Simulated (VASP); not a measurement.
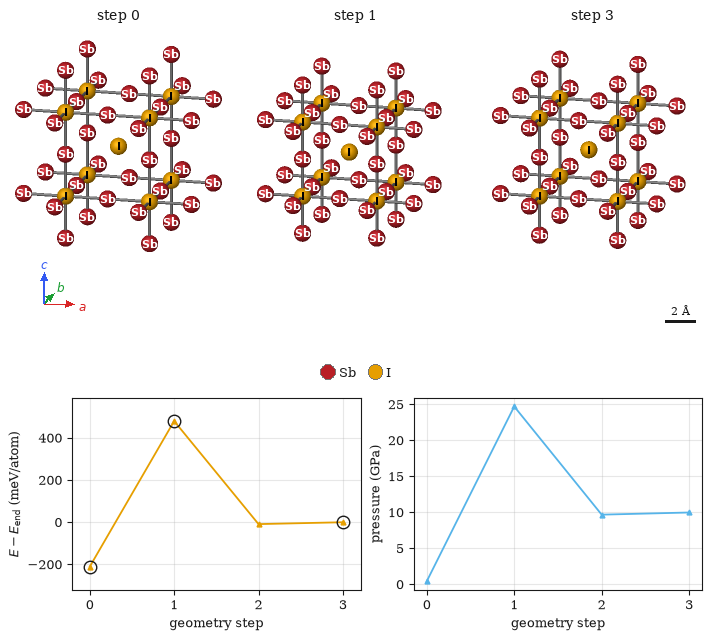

Frames of a relaxation of a crystal of Sb3I2 (a generated structure, set up in Pm-3m), marked on the history of the run. A ball-and-stick model of the cell of the calculation, seen slightly off an axis.

The run lets cell and atoms move.

Method: Kohn-Sham DFT of a periodic cell, PBE, VASP PAW PBE potentials, recommended in VASP 6.6.1.

Input
```
  PREC = Accurate
  ENCUT = 600
  EDIFF = 1E-6
  ISMEAR = -1
  SIGMA = 0.05
  LREAL = F
  LASPH = T
  NELM = 100
  ALGO = Fast
  ISIF = 3
  LWAVE = F
  LCHARG = F
  GGA = PE
  IBRION = 2
  NSW = 40
  EDIFFG = -0.01
  PSTRESS = 100
```

Run as
```bash
cat potpaw_PBE.64/Sb/POTCAR potpaw_PBE.64/I/POTCAR > POTCAR
mpirun -np 1 vasp_std > vasp.out
```

**What happens along the run?**

The atoms keep their places relative to the cell (all moves are under 0.005 Å). Cell: a = b = c 5.873 → 5.463 Å (−7.0 %). Volume −19.5 %. Near-neighbour distances that change, for instance: I–Sb 2.937 → 2.732 Å. The space group stays Pm-3m (No. 221). Over 3 geometry steps the energy rises by 211 meV per atom. With the target pressure of 10 GPa, the enthalpy E + pV changes by −283 meV per atom. All forces vanish by symmetry, so only the cell relaxes. The pressure goes from 0.43 to 9.98 GPa. The volume changes by over a tenth within one run on a fixed set of plane waves, so the end point should be relaxed again from the new cell. From step 0 to 1: volume −31.1 %, energy +690 meV per atom. From step 1 to 3: volume +16.8 %, energy −480 meV per atom.

```csv
step,"E − E(0), meV/atom","pressure, GPa","volume, Å³/atom"
0,0.00,0.43,40.525
1,690.46,24.71,27.925
2,201.81,9.68,32.758
3,210.66,9.98,32.614
```

Run time: the PBE cell relaxation behind this (5 atoms in its input) took 1.7 min of wall time on one MPI rank of Intel Xeon Platinum 8488C (Sapphire Rapids). The host was shared with other jobs.

Follow-up:

There is a warning in the output of the VASP run above:

```
Your highest band is occupied at some k-points! Unless you are
performing a calculation for an insulator or semiconductor, without
unoccupied bands, you have included TOO FEW BANDS!! Please increase
the parameter NBANDS in file INCAR to ensure that the highest band
is unoccupied at all k-points. It is always recommended to include
a few unoccupied bands to accelerate the convergence of
molecular-dynamics runs (even for insulators or semiconductors),
since the presence of unoccupied bands improves wavefunction
prediction and helps to suppress 'band-crossings'.
```

With 18 bands the highest one wasn't always empty. A run without an empty band can't tell whether further states should be occupied, and if they should, its results are off.

The run was repeated with this line in the INCAR, all else as before:

```
NBANDS = 26
```

The warning no longer appears.

|  | first run | second run |
| --- | --- | --- |
| relaxed volume per atom (Å³) | 32.61 | 32.61 |
| relaxed length of the first cell vector (Å) | 5.463 | 5.463 |

Here the values hardly move, which could only be known by checking.

Both runs used VASP 6.6.1, the later one in a build with local bug fixes. The second took 154 s on one core of an Intel Xeon 6975P-C, on a shared host.
